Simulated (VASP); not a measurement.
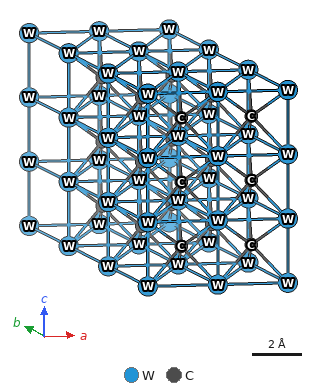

Crystalline WC (set up in P-6m2), before the relaxation. Style: ball-and-stick. Shown: the cell of the calculation, repeated 2 × 3 × 3 with one cell outlined, from a free direction.

The run lets cell and atoms move.

Method: VASP 6.6.1, Kohn-Sham DFT of a periodic cell, PBE, VASP PAW PBE potentials, recommended.

The input:
```
SYSTEM = WC
ALGO = Fast
EDIFF = 1E-7
EDIFFG = -0.002
ENCUT = 200
GGA = PE
IBRION = 2
ISIF = 3
ISMEAR = 0
LASPH = .True.
LCHARG = .False.
LREAL = .False.
LWAVE = .False.
NELM = 100
NSW = 80
PREC = Accurate
SIGMA = 0.1
```

Command:
```bash
cat potpaw_PBE.64/W_sv/POTCAR potpaw_PBE.64/C/POTCAR > POTCAR
mpirun -np 1 vasp_std > vasp.out
```

The structure:
```
W C
1.0
     2.90650    0.00000    0.00000
    -1.45325    2.51710    0.00000
     0.00000    0.00000    2.83660
W C
1 1
Direct
  0.00000 0.00000 0.00000
  0.66667 0.33333 0.50000
```

Question: Predict the outcome.

Answer: After 9 geometry steps the energy has fallen by 36.3 meV per atom. All forces vanish by symmetry, so only the cell relaxes. The pressure goes from −23.28 to 0.01 GPa. No atom moves by more than 0.005 Å relative to the cell. The volume changes by −4.6 %, with a 2.906 → 2.856 Å (−1.7 %), b 2.907 → 2.856 Å (−1.7 %), c 2.837 → 2.802 Å (−1.2 %). Some distances before and after: W–W 2.906 → 2.856 Å, W–W 2.837 → 2.802 Å, C–W 2.197 → 2.164 Å. The space group stays P-6m2 (No. 187). At step 1 the optimiser overshot: the energy rose above the start, and the next steps came back. It ran on 1 thread of Intel(R) Xeon(R) 6975P-C (Granite Rapids) (shared host).

Step by step:

```
step  E − E(0), meV/atom  pressure, GPa  volume, Å³/atom
   0                0.00         -23.28           10.376
   1              549.15         132.77            8.273
   2              -35.75          -1.89            9.935
   3              -35.96          -0.26            9.904
   4              -35.96           0.24            9.895
   5              -35.71           0.19            9.888
   6              -36.30           0.20            9.892
   7              -36.30           0.21            9.892
   8              -36.28          -0.54            9.906
   9              -36.30           0.01            9.896
```

After the run, drawn alike:

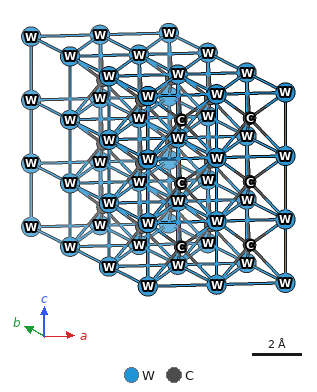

Cost: the PBE cell relaxation behind this (2 atoms in its input) needed 39 s of wall time on one MPI rank of Intel Xeon 6975P-C (Granite Rapids). The machine was shared, so the time is rough.

Refining the calculation:

A setting needs another look in the VASP run above. ENCUT = 200 eV lies below the default cutoff (ENMAX) of the C potential. An incomplete basis shows most in the stress, where it acts as a false pressure (Pulay stress), and so also in a relaxed cell. The usual choice for stresses is about 1.3 times the largest ENMAX.

The run was repeated with this line in the INCAR, and nothing else changed:

```
ENCUT = 520
```

|  | first run | second run |
| --- | --- | --- |
| relaxed volume per atom (Å³) | 9.90 | 10.55 |
| relaxed length of the first cell vector (Å) | 2.856 | 2.924 |
| relaxed length of the third cell vector (Å) | 2.802 | 2.850 |

With the change the relaxed volume per atom grows by 0.65 Å³ (6.6 %). As far as this setting goes, the second run's values are the better ones. The other settings and the input cell are as before, and weren't tested. The table's cell vectors are those of the input file, which needn't be the axes named or drawn above.

Both runs used VASP 6.6.1, the later one in a build with local bug fixes that don't change this comparison. The second took 140 s on one core of an Intel Xeon 6975P-C, on a shared host.
